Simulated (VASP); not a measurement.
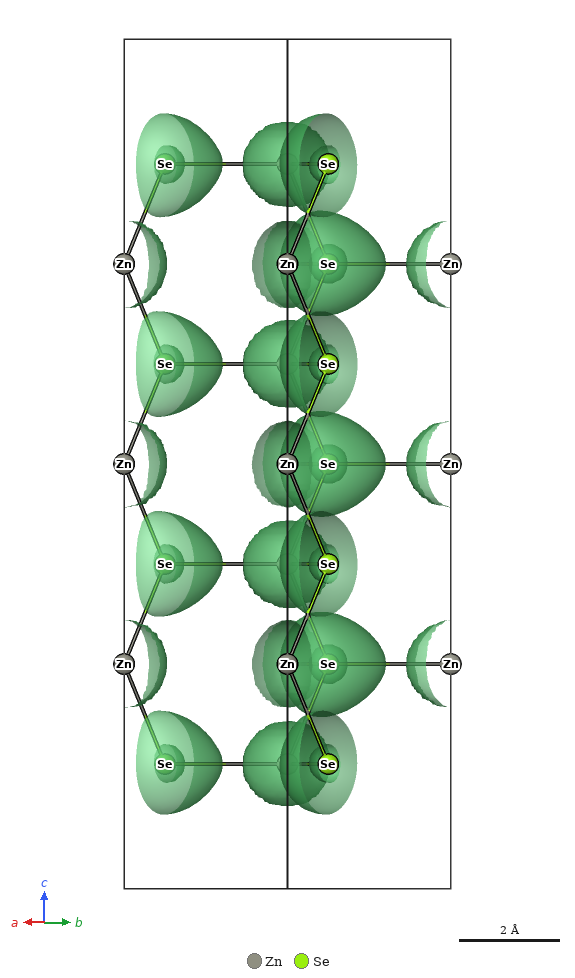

*ZnSe (slab). Isosurface of the valence pseudo-density at 0.5 e/Å³ (green), seen along [110]. Sticks mark near contacts.*

Not relaxed (largest force 1.6 eV/Å).

Theory: Kohn-Sham DFT of a periodic cell, PBEsol, VASP PAW PBE potentials, recommended in VASP.

In a PAW calculation such maps are meaningful between the atoms, not at the nuclei.

Which contacts does the surface bridge?

Answer. At this value the density breaks into separate islands; it holds about 70 % of the electrons treated as valence. It bridges none of the near contacts. It is pinched off along the sampled Zn–Se (2.45 Å) contacts. On the grid the lowest density along these lines, outside the cores, is 0.42 e/Å³ (Zn–Se, 2.45 Å).

Metal or insulator at this level of theory?

Answer. It is gapped, with a Kohn–Sham gap of 0.90 eV on the k-point mesh, an upper bound to the gap of this method.

The VASP run behind this needed 2.6 min on 8 MPI ranks of AMD EPYC 7R43 (Zen 3). Command: `mpirun -np 8 vasp_std > vasp.out`. The host was shared with other jobs.

Refining the calculation:

The output of the VASP run above holds a warning:

```
The minimum charge density times volume of the cell along the axis
of the dipole correction is larger 1E-1, which could mean that your
workfunction is not accurate as there is no field free region in
your cell. Please consider either increasing the size of your cell
along the dipole correction (vacuum dimension) or perhaps
increasing the precision of your calculation.
```

The vacuum is too thin. The density hasn't died away where the dipole correction puts its step in the potential, so the correction isn't reliable.

The run was repeated with 8 Å more vacuum around the slab, and nothing else changed.

The warning no longer appears.

|  | first run | second run |
| --- | --- | --- |
| gap on the k mesh (eV) | 0.90 | 1.03 |
| energy per atom, σ → 0 (eV) | -3.2244 | -3.2267 |
| largest force on an atom (eV/Å) | 1.583 | 1.558 |

With the change the gap rises by 0.13 eV and the energy per atom falls by 0.0023 eV. As far as this setting goes, the second run's values are the better ones. The other settings are as before, and weren't tested. A separate warning, that VASP found no points to average the vacuum level over, does appear in the second run's output, so the level should be checked against the potential.

Both runs used VASP 6.6.1, the later one in a build with local bug fixes that don't change this comparison. The second took 12 min on one core of an Intel Xeon 6975P-C, on a shared host.
